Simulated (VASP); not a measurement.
Workfunction calculation, with input and output: NiSi$_{8}$H (part 2 of 2)

NiSi$_{8}$H (interface cell, 10 atoms in the cell); Kohn-Sham DFT of a periodic cell, PBE, VASP PAW PBE potentials, recommended, no spin polarisation (VASP 6.6.1); cutoff 240 eV, 10×10×1 k-mesh, methfessel-paxton of 0.1 eV. 

Geometry of the input (Å; fractional positions):
```
3.8669  0.0000  0.0000
-1.9334  3.3488  0.0000
0.0000  0.0000  24.3587
Si 0.0000  0.0000  0.3077
Si 0.6667  0.3333  0.3389
Si 0.6667  0.3333  0.4360
Si 0.3333  0.6667  0.4684
Si 0.3333  0.6667  0.5657
Si 0.0000  1.0000  0.5978
Si 0.0000  0.0000  0.6949
Si 0.3333  0.6667  0.7503
Ni 0.6667  0.3333  0.7286
H  0.0000  0.0000  0.2456
```

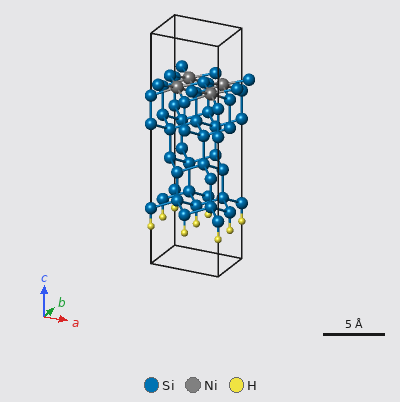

*The structure (ball-and-stick view of the 2 × 2 repeat of the cell, with the vacuum cut short, seen slightly off an axis; bonded neighbours outside the cell are drawn too).*

Parts of OUTCAR, continued:
```
  volume of cell :      315.44
 maximum number of plane-waves:      2703
 NGX is ok and might be reduce to    20
   NGX =  9   NGY =  9   NGZ = 61

 dipolmoment           0.000000      0.000000     -0.043415 electrons x Angstroem

 number of electron      43.0000016 magnetization

 dipolmoment           0.000000      0.000000      0.039600 electrons x Angstroem

 Free energy of the ion-electron system (eV)
  ---------------------------------------------------
  ext. energy  EPLUGINS =         0.00000000
  ---------------------------------------------------
  free energy    TOTEN  =       -51.79410089 eV

  energy without entropy =      -51.78994419  energy(sigma->0) =      -51.79271532

 E-fermi :   0.9240     XC(G=0):  -5.9400

 val. band max:        0.9170080155   @ k =   0.1000   0.0000   0.0000
 cond. band min:       0.9297972043   @ k =   0.3000   0.2000   0.0000
 fundamental gap:      0.0127891888
 Fermi energy:         0.9239519433

 k-point     1 :       0.0000    0.0000    0.0000
  band No.  band energies     occupation
      1     -10.6083      2.00000
      2     -10.3005      2.00000
      3      -9.7154      2.00000
      4      -8.9301      2.00000
      5      -5.6144      2.00000
      6      -4.6563      2.00000
      7      -2.9851      2.00000
      8      -2.8572      2.00000
      9      -2.8572      2.00000
     10      -1.3749      2.00000
     11      -0.8250      2.00000
     12      -0.8250      2.00000
     13      -0.5659      2.00000
     14       0.0285      2.00000
     15       0.0285      2.00000
     16       0.4054      2.00000
     17       0.4054      2.00000
     18       0.8554      1.90911
     19       0.8555      1.90905
     20       0.9668      0.34284
     21       2.6488     -0.00000
     22       2.7686     -0.00000
     23       2.7686     -0.00000
     24       2.9548      0.00000
     25       3.3487      0.00000
     26       3.8585      0.00000
     27       4.0207      0.00000

 k-point     2 :       0.1000    0.0000    0.0000
  band No.  band energies     occupation
      1     -10.4926      2.00000
      2     -10.1818      2.00000
      3      -9.5993      2.00000
      4      -8.8162      2.00000
      5      -5.5690      2.00000
      6      -4.6373      2.00000
      7      -3.1916      2.00000
      8      -2.7973      2.00000
      9      -2.7654      2.00000
     10      -1.3915      2.00000
     11      -0.8688      2.00000
     12      -0.8448      2.00000
     13      -0.7861      2.00000
     14      -0.6661      2.00000
     15      -0.2843      2.00000
     16      -0.2282      2.00000
     17       0.0577      2.00000
     18       0.2012      2.00000
     19       0.7023      2.00748
     20       0.9170      1.11722
     21       1.6806     -0.00000
     22       2.0859     -0.00000
     23       3.0523      0.00000
     24       3.2924      0.00000
     25       3.5496      0.00000
     26       3.8776      0.00000
     27       4.1914      0.00000

 k-point     3 :       0.2000    0.0000    0.0000
  band No.  band energies     occupation
      1     -10.1507      2.00000
      2      -9.8314      2.00000
      3      -9.2564      2.00000
      4      -8.4810      2.00000
      5      -5.5012      2.00000
      6      -4.6825      2.00000
      7      -3.5846      2.00000
      8      -2.8438      2.00000
      9      -2.6254      2.00000
     10      -2.1478      2.00000
     11      -1.9625      2.00000
     12      -1.4232      2.00000
     13      -1.0303      2.00000
     14      -0.9164      2.00000
     15      -0.7303      2.00000
     16      -0.7056      2.00000
     17      -0.4669      2.00000
     18      -0.2306      2.00000
     19       0.2481      2.00000
     20       0.3209      2.00000
     21       0.7494      2.03323
     22       1.1501     -0.00629
     23       2.7413     -0.00000
     24       3.0492      0.00000
     25       3.4004      0.00000
     26       3.8010      0.00000
     27       4.3658      0.00000

 k-point     4 :       0.3000    0.0000    0.0000
  band No.  band energies     occupation
      1      -9.6008      2.00000
      2      -9.2705      2.00000
      3      -8.7076      2.00000
      4      -7.9509      2.00000
      5      -5.6857      2.00000
      6      -5.0913      2.00000
      7      -4.2536      2.00000
      8      -3.5355      2.00000
      9      -3.0856      2.00000
     10      -2.6804      2.00000
     11      -2.3437      2.00000
     12      -1.9690      2.00000
     13      -1.2989      2.00000
     14      -1.1789      2.00000
     15      -0.9836      2.00000
     16      -0.9719      2.00000
     17      -0.6180      2.00000
     18      -0.5854      2.00000
     19      -0.3245      2.00000
     20      -0.0878      2.00000
     21       0.3281      2.00000
     22       0.5337      2.00000
     23       2.2989     -0.00000
     24       2.8128     -0.00000
     25       3.0504      0.00000
     26       3.4839      0.00000
     27       3.8664      0.00000

 k-point     5 :       0.4000    0.0000    0.0000
  band No.  band energies     occupation
      1      -8.9002      2.00000
      2      -8.5727      2.00000
      3      -8.0384      2.00000
      4      -7.3523      2.00000
      5      -6.3255      2.00000
      6      -5.8274      2.00000
      7      -5.2398      2.00000
      8      -4.5903      2.00000
      9      -3.2518      2.00000
     10      -2.8365      2.00000
     11      -2.0885      2.00000
     12      -1.9736      2.00000
     13      -1.5971      2.00000
     14      -1.4559      2.00000
     15      -1.1768      2.00000
     16      -1.1666      2.00000
     17      -0.8764      2.00000
     18      -0.8245      2.00000
     19      -0.4862      2.00000
     20      -0.3701      2.00000
     21      -0.1991      2.00000
     22       0.6213      2.00016
     23       2.0814     -0.00000
     24       2.6262     -0.00000
     25       2.6988     -0.00000
     26       3.0820      0.00000
     27       3.3528      0.00000

 [... the levels of 8 k-points are left out ...]

 k-point    14 :       0.3000    0.3000    0.0000
  band No.  band energies     occupation
      1      -7.9158      2.00000
      2      -7.7040      2.00000
      3      -7.3671      2.00000
      4      -6.9093      2.00000
      5      -6.6993      2.00000
      6      -5.9562      2.00000
      7      -5.6476      2.00000
      8      -5.3370      2.00000
      9      -4.0136      2.00000
     10      -3.2140      2.00000
     11      -2.9345      2.00000
     12      -2.7874      2.00000
     13      -2.4561      2.00000
     14      -2.1772      2.00000
     15      -1.9083      2.00000
     16      -1.4596      2.00000
     17      -1.3837      2.00000
     18      -1.0771      2.00000
     19      -0.9672      2.00000
     20      -0.5538      2.00000
     21      -0.4088      2.00000
     22       1.3980     -0.00000
     23       2.2046     -0.00000
     24       3.2566      0.00000
     25       3.4490      0.00000
     26       4.0395      0.00000
     27       4.6648      0.00000

------------------------ aborting loop because EDIFF is reached ----------------------------------------

  FORCE on cell =-STRESS in cart. coord.  units (eV):
  Direction    XX          YY          ZZ          XY          YZ          ZX
  --------------------------------------------------------------------------------------
  -------------------------------------------------------------------------------------
  Total       -3.5907997     -3.5907998     -2.0754709     -0.0000001      0.0000000     -0.0000000
  in kB      -18.2385698    -18.2385702    -10.5418360     -0.0000003      0.0000000     -0.0000000
  external PRESSURE =     -15.6729920 kB  Pullay stress =       0.0000000 kB

 VOLUME and BASIS-vectors are now :
 -----------------------------------------------------------------------------
  energy-cutoff  :      240.00
  volume of cell :      315.44
      direct lattice vectors                 reciprocal lattice vectors
     3.866898300  0.000000000  0.000000000     0.258605198  0.149305775  0.000000000
    -1.933449100  3.348832200  0.000000000     0.000000000  0.298611558  0.000000000
     0.000000000  0.000000000 24.358741590     0.000000000  0.000000000  0.041053024

 POSITION                                       TOTAL-FORCE (eV/Angst)
 -----------------------------------------------------------------------------------
      0.00000      0.00000      7.49447         0.000000      0.000000      0.000736
      1.93345      1.11628      8.25549        -0.000000     -0.000000      0.003775
      1.93345      1.11628     10.62046         0.000000     -0.000000      0.006639
     -0.00000      2.23256     11.40881         0.000000     -0.000000      0.009813
     -0.00000      2.23256     13.78075         0.000000      0.000000     -0.002662
      0.00000      0.00000     14.56279         0.000000     -0.000000      0.000245
      0.00000      0.00000     16.92658         0.000000     -0.000000     -0.001364
     -0.00000      2.23256     18.27652         0.000000     -0.000000     -0.004286
      1.93345      1.11628     17.74661        -0.000000     -0.000000      0.005676
      0.00000      0.00000      5.98349         0.000000     -0.000000     -0.018572
 -----------------------------------------------------------------------------------
    total drift:                               -0.000281      0.000158      0.000794

  FREE ENERGIE OF THE ION-ELECTRON SYSTEM (eV)
  ---------------------------------------------------
  free  energy   TOTEN  =       -51.7941008880 eV

  energy  without entropy=      -51.7899441877  energy(sigma->0) =      -51.79271532

 vacuum level on the upper side and lower side of the slab         6.240         5.687
```

CONTCAR:
```
Si8NiH
   1.00000000000000
     3.8668982999999999    0.0000000000000000    0.0000000000000000
    -1.9334491000000000    3.3488321999999999    0.0000000000000000
     0.0000000000000000    0.0000000000000000   24.3587415900000011
  Si              Ni              H
     8     1     1
Direct
     0.0000000000000000    0.0000000000000000    0.3076707207876055
     0.6666669999999968    0.3333330000000032    0.3389129117992056
     0.6666669999999968    0.3333330000000032    0.4360020147563688
     0.3333330000000032    0.6666669999999968    0.4683660984587377
     0.3333330000000032    0.6666669999999968    0.5657415250906084
     0.0000000000000000    0.0000000000000000    0.5978464545686890
     0.0000000000000000    0.0000000000000000    0.6948871362655211
     0.3333330000000032    0.6666669999999968    0.7503063755968071
     0.6666669999999968    0.3333330000000032    0.7285521370527590
     0.0000000000000000    0.0000000000000000    0.2456401656237048

  0.00000000E+00  0.00000000E+00  0.00000000E+00
  0.00000000E+00  0.00000000E+00  0.00000000E+00
  0.00000000E+00  0.00000000E+00  0.00000000E+00
  0.00000000E+00  0.00000000E+00  0.00000000E+00
  0.00000000E+00  0.00000000E+00  0.00000000E+00
  0.00000000E+00  0.00000000E+00  0.00000000E+00
  0.00000000E+00  0.00000000E+00  0.00000000E+00
  0.00000000E+00  0.00000000E+00  0.00000000E+00
  0.00000000E+00  0.00000000E+00  0.00000000E+00
  0.00000000E+00  0.00000000E+00  0.00000000E+00
```

Key numbers:

| quantity | value |
| --- | --- |
| outcome | converged |
| electrons treated | 43 |
| free energy | −51.7941 eV |
| Fermi energy of the self-consistent step | 0.924 eV |
| gap on the k-point mesh | none (metallic) |
| largest force (length of the vector) | 0.019 eV/Å |
| hardware | 4 threads of Intel Xeon (Granite Rapids), 360 GiB of memory available, shared host |
| wall time | 32 s (CPU time 2 min) |
| peak memory | 0.21 GiB |

The run has no spin polarisation, so a magnetic state may lie lower.

A second look at the settings:

A setting needs another look in the VASP run above. ENCUT = 240 eV lies below the default cutoff (ENMAX) of the Ni potential. An incomplete basis shows most in the stress, where it acts as a false pressure (Pulay stress), and so also in a relaxed cell. The usual choice for stresses is about 1.3 times the largest ENMAX.

The run was repeated with this line in the INCAR, and nothing else changed:

```
ENCUT = 360
```

|  | first run | second run |
| --- | --- | --- |
| pressure (GPa) | -1.57 | -0.69 |
| largest force on an atom (eV/Å) | 0.019 | 0.094 |

With the change the pressure rises by 0.88 GPa and the largest force rises by 0.075 eV/Å. As far as this setting goes, the second run's values are the better ones. The other settings and the input cell are as before, and weren't tested.

Both runs used VASP 6.6.1, the later one in a build with local bug fixes that don't change this comparison. The second took 109 s on one core of an Intel Xeon 6975P-C, on a shared host.

Command line:

```sh
cat potpaw_PBE.64/Si/POTCAR potpaw_PBE.64/Ni/POTCAR potpaw_PBE.64/H/POTCAR > POTCAR
mpirun -np 4 vasp_std > vasp.out
```
